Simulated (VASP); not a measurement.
## Geometry relaxation, with input and output: MgO (part 2 of 2)

MgO (Fm-3m, 2 atoms in the cell); Kohn-Sham DFT of a periodic cell, LDA, VASP PAW LDA potentials, recommended, no spin polarisation (VASP 6.6.1); cutoff 350 eV, 6×6×6 k-mesh, Gaussian smearing of 0.02 eV. The structure derives from an entry of the Crystallography Open Database.

Geometry of the input (Å; fractional positions):
```
0.0000  2.1085  2.1085
2.1085  0.0000  2.1085
2.1085  2.1085  0.0000
Mg 0.0000  0.0000  0.0000
O  0.5000  0.5000  0.5000
```

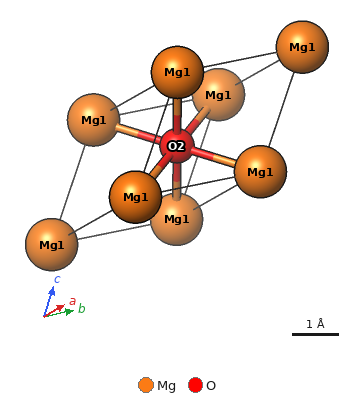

The geometry at step 3, counting from 0 (ball-and-stick view of the cell of the calculation, seen at an oblique angle; atoms are numbered from 1 in the order of the input).

Parts of OUTCAR, continued:
```
  FORCE on cell =-STRESS in cart. coord.  units (eV):
  Direction    XX          YY          ZZ          XY          YZ          ZX
  --------------------------------------------------------------------------------------
  -------------------------------------------------------------------------------------
  Total       -2.7389099     -2.7389099     -2.7389099      0.0000000      0.0000000     -0.0000000
  in kB     -234.0655567   -234.0655567   -234.0655567      0.0000000      0.0000000     -0.0000000
  external PRESSURE =    -234.0655567 kB  Pullay stress =       0.0000000 kB

 VOLUME and BASIS-vectors are now :
 -----------------------------------------------------------------------------
  energy-cutoff  :      350.00
  volume of cell :       18.75
      direct lattice vectors                 reciprocal lattice vectors
     0.000000000  2.108500000  2.108500000    -0.237135404  0.237135404  0.237135404
     2.108500000  0.000000000  2.108500000     0.237135404 -0.237135404  0.237135404
     2.108500000  2.108500000  0.000000000     0.237135404  0.237135404 -0.237135404

 POSITION                                       TOTAL-FORCE (eV/Angst)
 -----------------------------------------------------------------------------------
      0.00000      0.00000      0.00000        -0.000000      0.000000     -0.000000
      2.10850      2.10850      2.10850         0.000000      0.000000      0.000000
 -----------------------------------------------------------------------------------
    total drift:                               -0.000000     -0.000000     -0.000000

  FREE ENERGIE OF THE ION-ELECTRON SYSTEM (eV)
  ---------------------------------------------------
  free  energy   TOTEN  =       -13.4852946688 eV

  energy  without entropy=      -13.4852946688  energy(sigma->0) =      -13.48529467

--------------------------------------- Ionic step        2  -------------------------------------------

 number of electron       8.0000007 magnetization

------------------------ aborting loop because EDIFF is reached ----------------------------------------

  FORCE on cell =-STRESS in cart. coord.  units (eV):
  Direction    XX          YY          ZZ          XY          YZ          ZX
  --------------------------------------------------------------------------------------
  -------------------------------------------------------------------------------------
  Total        3.1000064      3.1000064      3.1000064      0.0000000      0.0000000     -0.0000000
  in kB      325.2175736    325.2175736    325.2175736      0.0000000      0.0000000     -0.0000000
  external PRESSURE =     325.2175736 kB  Pullay stress =       0.0000000 kB

 VOLUME and BASIS-vectors are now :
 -----------------------------------------------------------------------------
  energy-cutoff  :      350.00
  volume of cell :       15.27
      direct lattice vectors                 reciprocal lattice vectors
     0.000000000  1.969199542  1.969199542    -0.253910276  0.253910276  0.253910276
     1.969199542  0.000000000  1.969199542     0.253910276 -0.253910276  0.253910276
     1.969199542  1.969199542 -0.000000000     0.253910276  0.253910276 -0.253910276

 POSITION                                       TOTAL-FORCE (eV/Angst)
 -----------------------------------------------------------------------------------
      3.93840      1.96920      1.96920        -0.000000      0.000000     -0.000000
      1.96920      1.96920      1.96920         0.000000     -0.000000      0.000000
 -----------------------------------------------------------------------------------
    total drift:                               -0.000000     -0.000000     -0.000000

  FREE ENERGIE OF THE ION-ELECTRON SYSTEM (eV)
  ---------------------------------------------------
  free  energy   TOTEN  =       -13.4651360145 eV

  energy  without entropy=      -13.4651360145  energy(sigma->0) =      -13.46513601

--------------------------------------- Ionic step        3  -------------------------------------------

 number of electron       7.9999998 magnetization

------------------------ aborting loop because EDIFF is reached ----------------------------------------

  FORCE on cell =-STRESS in cart. coord.  units (eV):
  Direction    XX          YY          ZZ          XY          YZ          ZX
  --------------------------------------------------------------------------------------
  -------------------------------------------------------------------------------------
  Total       -0.0539346     -0.0539346     -0.0539346     -0.0000000     -0.0000000     -0.0000000
  in kB       -5.0867748     -5.0867748     -5.0867748     -0.0000000     -0.0000000     -0.0000000
  external PRESSURE =      -5.0867748 kB  Pullay stress =       0.0000000 kB

 VOLUME and BASIS-vectors are now :
 -----------------------------------------------------------------------------
  energy-cutoff  :      350.00
  volume of cell :       16.99
      direct lattice vectors                 reciprocal lattice vectors
     0.000000000  2.040337127  2.040337127    -0.245057541  0.245057541  0.245057541
     2.040337127  0.000000000  2.040337127     0.245057541 -0.245057541  0.245057541
     2.040337127  2.040337127 -0.000000000     0.245057541  0.245057541 -0.245057541

 POSITION                                       TOTAL-FORCE (eV/Angst)
 -----------------------------------------------------------------------------------
      0.00000      0.00000      0.00000         0.000000      0.000000     -0.000000
      2.04034      2.04034      2.04034        -0.000000     -0.000000      0.000000
 -----------------------------------------------------------------------------------
    total drift:                               -0.000000     -0.000000     -0.000000

  FREE ENERGIE OF THE ION-ELECTRON SYSTEM (eV)
  ---------------------------------------------------
  free  energy   TOTEN  =       -13.6243119459 eV

  energy  without entropy=      -13.6243119459  energy(sigma->0) =      -13.62431195

--------------------------------------- Ionic step        4  -------------------------------------------

 number of electron       7.9999999 magnetization

------------------------ aborting loop because EDIFF is reached ----------------------------------------

  FORCE on cell =-STRESS in cart. coord.  units (eV):
  Direction    XX          YY          ZZ          XY          YZ          ZX
  --------------------------------------------------------------------------------------
  -------------------------------------------------------------------------------------
  Total        0.0051971      0.0051971      0.0051971      0.0000000      0.0000000      0.0000000
  in kB        0.4911414      0.4911414      0.4911414      0.0000000      0.0000000      0.0000000
  external PRESSURE =       0.4911414 kB  Pullay stress =       0.0000000 kB

 VOLUME and BASIS-vectors are now :
 -----------------------------------------------------------------------------
  energy-cutoff  :      350.00
  volume of cell :       16.95
      direct lattice vectors                 reciprocal lattice vectors
     0.000000000  2.038973868  2.038973868    -0.245221387  0.245221387  0.245221387
     2.038973868  0.000000000  2.038973868     0.245221387 -0.245221387  0.245221387
     2.038973868  2.038973868 -0.000000000     0.245221387  0.245221387 -0.245221387

 POSITION                                       TOTAL-FORCE (eV/Angst)
 -----------------------------------------------------------------------------------
      4.07795      2.03897      2.03897         0.000000      0.000000      0.000000
      2.03897      2.03897      2.03897         0.000000      0.000000     -0.000000
 -----------------------------------------------------------------------------------
    total drift:                               -0.000000     -0.000000     -0.000000

  FREE ENERGIE OF THE ION-ELECTRON SYSTEM (eV)
  ---------------------------------------------------
  free  energy   TOTEN  =       -13.6243613241 eV

  energy  without entropy=      -13.6243613241  energy(sigma->0) =      -13.62436132

--------------------------------------- Ionic step        5  -------------------------------------------

 number of electron       7.9999999 magnetization

------------------------ aborting loop because EDIFF is reached ----------------------------------------

  FORCE on cell =-STRESS in cart. coord.  units (eV):
  Direction    XX          YY          ZZ          XY          YZ          ZX
  --------------------------------------------------------------------------------------
  -------------------------------------------------------------------------------------
  Total       -0.0072423     -0.0072423     -0.0072423      0.0000000      0.0000000      0.0000000
  in kB       -0.6841847     -0.6841847     -0.6841847      0.0000000      0.0000000      0.0000000
  external PRESSURE =      -0.6841847 kB  Pullay stress =       0.0000000 kB

 VOLUME and BASIS-vectors are now :
 -----------------------------------------------------------------------------
  energy-cutoff  :      350.00
  volume of cell :       16.96
      direct lattice vectors                 reciprocal lattice vectors
     0.000000000  2.039203870  2.039203870    -0.245193728  0.245193728  0.245193728
     2.039203870  0.000000000  2.039203870     0.245193728 -0.245193728  0.245193728
     2.039203870  2.039203870 -0.000000000     0.245193728  0.245193728 -0.245193728

 POSITION                                       TOTAL-FORCE (eV/Angst)
 -----------------------------------------------------------------------------------
      0.00000      0.00000      0.00000         0.000000      0.000000      0.000000
      2.03920      2.03920      2.03920        -0.000000     -0.000000     -0.000000
 -----------------------------------------------------------------------------------
    total drift:                               -0.000000     -0.000000     -0.000000

  FREE ENERGIE OF THE ION-ELECTRON SYSTEM (eV)
  ---------------------------------------------------
  free  energy   TOTEN  =       -13.6243609880 eV

  energy  without entropy=      -13.6243609880  energy(sigma->0) =      -13.62436099

--------------------------------------- Ionic step        6  -------------------------------------------

 number of electron       7.9999999 magnetization

 Free energy of the ion-electron system (eV)
  ---------------------------------------------------
  ext. energy  EPLUGINS =         0.00000000
  ---------------------------------------------------
  free energy    TOTEN  =       -13.62436154 eV

  energy without entropy =      -13.62436154  energy(sigma->0) =      -13.62436154

 E-fermi :   3.7577     XC(G=0): -12.0668

 val. band max:        3.6349041993   @ k =   0.0000   0.0000   0.0000
 cond. band min:       9.3020834198   @ k =   0.0000   0.0000   0.0000
 fundamental gap:      5.6671792205
 Fermi energy:         3.7576677009

 k-point     1 :       0.0000    0.0000    0.0000
  band No.  band energies     occupation
      1     -13.9028      2.00000
      2       3.6349      2.00000
      3       3.6349      2.00000
      4       3.6349      2.00000
      5       9.3021      0.00000
      6      19.7127      0.00000
      7      19.7127      0.00000
      8      19.7127      0.00000

 k-point     2 :       0.1667    0.0000    0.0000
  band No.  band energies     occupation
      1     -13.5554      2.00000
      2       2.0289      2.00000
      3       3.4330      2.00000
      4       3.4330      2.00000
      5      10.6895      0.00000
      6      17.4031      0.00000
      7      20.3935      0.00000
      8      20.3935      0.00000

 k-point     3 :       0.3333    0.0000    0.0000
  band No.  band energies     occupation
      1     -12.7612      2.00000
      2      -0.4021      2.00000
      3       3.0284      2.00000
      4       3.0284      2.00000
      5      11.9601      0.00000
      6      16.6258      0.00000
      7      20.8626      0.00000
      8      20.8626      0.00000

 k-point     4 :       0.5000    0.0000    0.0000
  band No.  band energies     occupation
      1     -12.2836      2.00000
      2      -1.5030      2.00000
      3       2.8517      2.00000
      4       2.8517      2.00000
      5      12.0091      0.00000
      6      17.2385      0.00000
      7      20.6702      0.00000
      8      20.6702      0.00000

 k-point     5 :       0.1667    0.1667    0.0000
  band No.  band energies     occupation
      1     -13.4531      2.00000
      2       1.9417      2.00000
      3       3.1865      2.00000
      4       3.1865      2.00000
      5      11.1889      0.00000
      6      16.4511      0.00000
      7      20.8383      0.00000
      8      20.8383      0.00000

 [... the levels of 10 k-points are left out ...]

 k-point    16 :      -0.3333    0.5000    0.1667
  band No.  band energies     occupation
      1     -11.9230      2.00000
      2      -0.3549      2.00000
      3       1.1042      2.00000
      4       1.7577      2.00000
      5      14.3934      0.00000
      6      15.9748      0.00000
      7      16.8549      0.00000
      8      21.2607      0.00000

------------------------ aborting loop because EDIFF is reached ----------------------------------------

  FORCE on cell =-STRESS in cart. coord.  units (eV):
  Direction    XX          YY          ZZ          XY          YZ          ZX
  --------------------------------------------------------------------------------------
  -------------------------------------------------------------------------------------
  Total        0.0004009      0.0004009      0.0004009      0.0000000      0.0000000      0.0000000
  in kB        0.0378780      0.0378780      0.0378780      0.0000000      0.0000000      0.0000000
  external PRESSURE =       0.0378780 kB  Pullay stress =       0.0000000 kB

 VOLUME and BASIS-vectors are now :
 -----------------------------------------------------------------------------
  energy-cutoff  :      350.00
  volume of cell :       16.96
      direct lattice vectors                 reciprocal lattice vectors
     0.000000000  2.039069962  2.039069962    -0.245209831  0.245209831  0.245209831
     2.039069962  0.000000000  2.039069962     0.245209831 -0.245209831  0.245209831
     2.039069962  2.039069962 -0.000000000     0.245209831  0.245209831 -0.245209831

 POSITION                                       TOTAL-FORCE (eV/Angst)
 -----------------------------------------------------------------------------------
      2.03907      0.00000      2.03907         0.000000      0.000000      0.000000
      2.03907      2.03907      2.03907        -0.000000     -0.000000     -0.000000
 -----------------------------------------------------------------------------------
    total drift:                               -0.000000     -0.000000     -0.000000

  FREE ENERGIE OF THE ION-ELECTRON SYSTEM (eV)
  ---------------------------------------------------
  free  energy   TOTEN  =       -13.6243615433 eV

  energy  without entropy=      -13.6243615433  energy(sigma->0) =      -13.62436154

 reached required accuracy - stopping structural energy minimisation
```

CONTCAR:
```
MgO
   1.00000000000000
     0.0000000000000000    2.0390699617195991    2.0390699617195991
     2.0390699617195991    0.0000000000000000    2.0390699617195991
     2.0390699617195991    2.0390699617195991   -0.0000000000000000
  Mg              O
     1     1
Direct
     0.0000000000000000    1.0000000000000000    0.0000000000000000
     0.5000000000000000    0.5000000000000000    0.5000000000000000

  0.00000000E+00  0.00000000E+00  0.00000000E+00
  0.00000000E+00  0.00000000E+00  0.00000000E+00
```

Trajectory as extended XYZ (Å, eV, eV/Å), 6 frames, from step=0 to step=5:
```
2
Lattice="0.0000 2.1085 2.1085 2.1085 0.0000 2.1085 2.1085 2.1085 0.0000" Properties=species:S:1:pos:R:3:forces:R:3 step=0 energy=-13.48529
Mg    0.0000    0.0000    0.0000    0.0000   0.0000   0.0000
O     2.1085    2.1085    2.1085    0.0000   0.0000   0.0000
2
Lattice="0.0000 1.9692 1.9692 1.9692 0.0000 1.9692 1.9692 1.9692 -0.0000" Properties=species:S:1:pos:R:3:forces:R:3 step=1 energy=-13.46514
Mg    3.9384    1.9692    1.9692    0.0000   0.0000   0.0000
O     1.9692    1.9692    1.9692    0.0000   0.0000   0.0000
2
Lattice="0.0000 2.0403 2.0403 2.0403 0.0000 2.0403 2.0403 2.0403 -0.0000" Properties=species:S:1:pos:R:3:forces:R:3 step=2 energy=-13.62431
Mg    0.0000    0.0000    0.0000    0.0000   0.0000   0.0000
O     2.0403    2.0403    2.0403    0.0000   0.0000   0.0000
2
Lattice="0.0000 2.0390 2.0390 2.0390 0.0000 2.0390 2.0390 2.0390 -0.0000" Properties=species:S:1:pos:R:3:forces:R:3 step=3 energy=-13.62436
Mg    4.0779    2.0390    2.0390    0.0000   0.0000   0.0000
O     2.0390    2.0390    2.0390    0.0000   0.0000   0.0000
2
Lattice="0.0000 2.0392 2.0392 2.0392 0.0000 2.0392 2.0392 2.0392 -0.0000" Properties=species:S:1:pos:R:3:forces:R:3 step=4 energy=-13.62436
Mg    0.0000    0.0000    0.0000    0.0000   0.0000   0.0000
O     2.0392    2.0392    2.0392    0.0000   0.0000   0.0000
2
Lattice="0.0000 2.0391 2.0391 2.0391 0.0000 2.0391 2.0391 2.0391 -0.0000" Properties=species:S:1:pos:R:3:forces:R:3 step=5 energy=-13.62436
Mg    2.0391    0.0000    2.0391    0.0000   0.0000   0.0000
O     2.0391    2.0391    2.0391    0.0000   0.0000   0.0000
```

Key numbers:

```json
{"quantity": "outcome", "value": "converged"}
{"quantity": "space group (tolerance 0.01 Å)", "value": "Fm-3m (225)"}
{"quantity": "electrons treated", "value": "8"}
{"quantity": "free energy", "value": "−13.6244 eV"}
{"quantity": "Fermi energy", "value": "3.758 eV"}
{"quantity": "gap on the k-point mesh", "value": "5.67 eV"}
{"quantity": "pressure", "value": "0.00 GPa"}
{"quantity": "final volume", "value": "16.96 Å³"}
{"quantity": "largest force (length of the vector) at the end", "value": "under 0.001 eV/Å"}
{"quantity": "final cell", "value": "a = 2.884 Å, b = 2.884 Å, c = 2.884 Å, α = 60.00°, β = 60.00°, γ = 60.00°"}
{"quantity": "hardware", "value": "1 thread of Intel Xeon (Sapphire Rapids), 64 GiB of memory available, shared host"}
{"quantity": "wall time", "value": "4.6 s"}
{"quantity": "peak memory", "value": "0.11 GiB"}
```

Remarks:

The volume changed by more than 5 % on the plane waves of the start, so the result carries a basis error; a second relaxation from the end is advised.

Checking the settings:

A setting needs another look in the VASP run above. ENCUT = 350 eV lies below the default cutoff (ENMAX) of the O potential. An incomplete basis shows most in the stress, where it acts as a false pressure (Pulay stress), and so also in a relaxed cell. The usual choice for stresses is about 1.3 times the largest ENMAX.

So the calculation was run again with this line in the INCAR, and nothing else changed:

```
ENCUT = 520
```

|  | first run | second run |
| --- | --- | --- |
| relaxed volume per atom (Å³) | 8.48 | 8.91 |
| relaxed length of the first cell vector (Å) | 2.884 | 2.931 |
| gap on the k mesh (eV) | 5.67 | 5.14 |

With the change the gap falls by 0.53 eV and the relaxed volume per atom grows by 0.43 Å³ (5.1 %). As far as this setting goes, the second run's values are the better ones. The other settings and the input cell are as before, and weren't tested.

Both runs used VASP 6.6.1, the later one in a build with local bug fixes that don't change this comparison. The second took 4.3 s on one core of an Intel Xeon 6975P-C, on a shared host.

The run was started with:

```sh
cat potpaw_LDA.64/Mg/POTCAR potpaw_LDA.64/O/POTCAR > POTCAR
mpirun -np 1 vasp_std > vasp.out
```
